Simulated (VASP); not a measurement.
# Geometry relaxation of MgSnO₂ (part 4 of 4)

The same run, continued: MgSnO₂ (8 atoms in the cell); Kohn-Sham DFT of a periodic cell, PBE, VASP PAW PBE potentials, recommended, no spin polarisation (VASP 6.6.1); cutoff 520 eV, 4×4×2 k-mesh, Gaussian smearing of 0.05 eV. The structure was built on a prototype by a generator; it need not be a known phase.

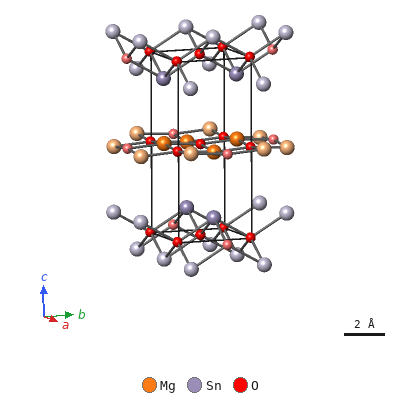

*The geometry at step 20, counting from 0 (ball-and-stick view of the cell of the calculation, seen slightly off an axis; neighbours outside the cell are drawn fainter).*

### Trajectory as extended XYZ, continued
```
8
Lattice="3.9625 -0.0002 -0.0291 0.0004 3.9609 0.0249 -0.0714 0.0527 9.2617" Properties=species:S:1:pos:R:3:forces:R:3 step=18 energy=-44.87383
Mg    0.0255    1.9342    4.5584    0.0080   0.0030  -0.0091
Mg    2.0086    3.9131    4.8487   -0.0039   0.0017   0.0054
Sn    0.0234    1.8913    1.1886   -0.0314   0.0186  -0.0210
Sn    1.9091    3.9433    8.1744   -0.0046   0.0036   0.0359
O     2.0094    1.9339    4.6965   -0.0266  -0.0020  -0.0039
O     0.0260    3.9141    4.7138    0.0000  -0.0076  -0.0173
O     1.9807    1.9033    0.0376    0.0197  -0.0117   0.0013
O     3.9622    3.8848    0.0344    0.0388  -0.0057   0.0087
8
Lattice="3.9585 0.0001 -0.0254 0.0006 3.9590 0.0217 -0.0627 0.0450 9.2639" Properties=species:S:1:pos:R:3:forces:R:3 step=20 energy=-44.87429
Mg    0.0289    1.9294    4.5562    0.0118   0.0010  -0.0145
Mg    2.0115    3.9070    4.8503   -0.0093   0.0091   0.0015
Sn    0.0209    1.8913    1.1885   -0.0107   0.0147  -0.0104
Sn    1.9145    3.9356    8.1758    0.0067  -0.0069   0.0156
O     2.0101    1.9291    4.6973   -0.0067  -0.0046   0.0025
O     0.0314    3.9083    4.7097   -0.0173  -0.0063  -0.0112
O     1.9808    1.9012    0.0381    0.0157  -0.0016   0.0043
O     0.0042    3.8825    0.0611    0.0098  -0.0055   0.0123
```

This output came from the following input.

### INCAR
```
ALGO = Fast
EDIFF = 1E-5
EDIFFG = -0.03
ENCUT = 520
GGA = PE
IBRION = 2
ISIF = 3
ISMEAR = 0
ISYM = 0
LASPH = True
LCHARG = False
LREAL = Auto
LWAVE = False
NELM = 80
NSW = 110
PREC = Normal
SIGMA = 0.05
```

### KPOINTS
```
k-points
0
Gamma
  4 4 2
```

### POSCAR
```
MgSnO2
1.0
    3.9808170400     -0.0460960100     -0.0775741800
   -0.0460960100      3.9743704300      0.0065455700
   -0.1812968100      0.0152975000      9.2827981900
Mg Sn O
2 2 4
Direct
    0.0343184500      0.4829124300      0.5002609500
    0.5263626000      0.0123050800      0.5190765900
    0.0041938400      0.4661134000      0.1434240400
    0.4798742300      0.0036164400      0.8725215100
    0.5427834500      0.4662467000      0.5050535500
    0.9629900100      0.9655851200      0.5052025400
    0.5380787700      0.4996346500      0.9991606500
    0.9802462400      0.9502475700      0.9996784200
```

Launch command:
```bash
cat potpaw_PBE.64/Mg/POTCAR potpaw_PBE.64/Sn_d/POTCAR potpaw_PBE.64/O/POTCAR > POTCAR
mpirun -np 1 vasp_std > vasp.out
```

### Results in brief

- outcome: converged
- space group (tolerance 0.01 Å): P1 (1)
- electrons treated: 56
- free energy: −44.8743 eV
- gap on the k-point mesh: 1.85 eV
- pressure: 0.04 GPa
- final volume: 145.17 Å³
- largest force (length of the vector) at the end: 0.022 eV/Å
- final cell: a = 3.959 Å, b = 3.959 Å, c = 9.264 Å, α = 89.41°, β = 90.76°, γ = 89.99°
- hardware: 1 thread of Intel Xeon (Sapphire Rapids), 64 GiB of memory available, shared host
- wall time: 6.5 min
- peak memory: 0.21 GiB

A closer look at the VASP input:

There is a warning in the output of the VASP run above:

```
You have a (more or less) 'small supercell' and for smaller cells
it is recommended to use the reciprocal-space projection scheme!
The real-space optimization is not efficient for small cells and it
is also less accurate ...
Therefore, set LREAL=.FALSE. in the INCAR file.
```

LREAL = Auto evaluates the projectors on a real-space grid. That approximation is meant to save time in large cells, and LREAL = .FALSE. avoids its error.

The run was repeated with this line in the INCAR, all else as before:

```
LREAL = .FALSE.
```

The warning no longer appears.

|  | first run | second run |
| --- | --- | --- |
| energy per atom, σ → 0 (eV) | -5.6093 | -5.6090 |
| relaxed volume per atom (Å³) | 18.15 | 18.16 |
| relaxed length of the first cell vector (Å) | 3.959 | 3.957 |
| relaxed length of the second cell vector (Å) | 3.959 | 3.960 |
| relaxed length of the third cell vector (Å) | 9.264 | 9.273 |
| gap on the k mesh (eV) | 1.85 | 1.85 |

Here the values hardly move, which could only be known by checking.

Both runs used VASP 6.6.1, the later one in a build with local bug fixes. The second took 8.5 min on one core of an Intel Xeon 6975P-C, on a shared host.
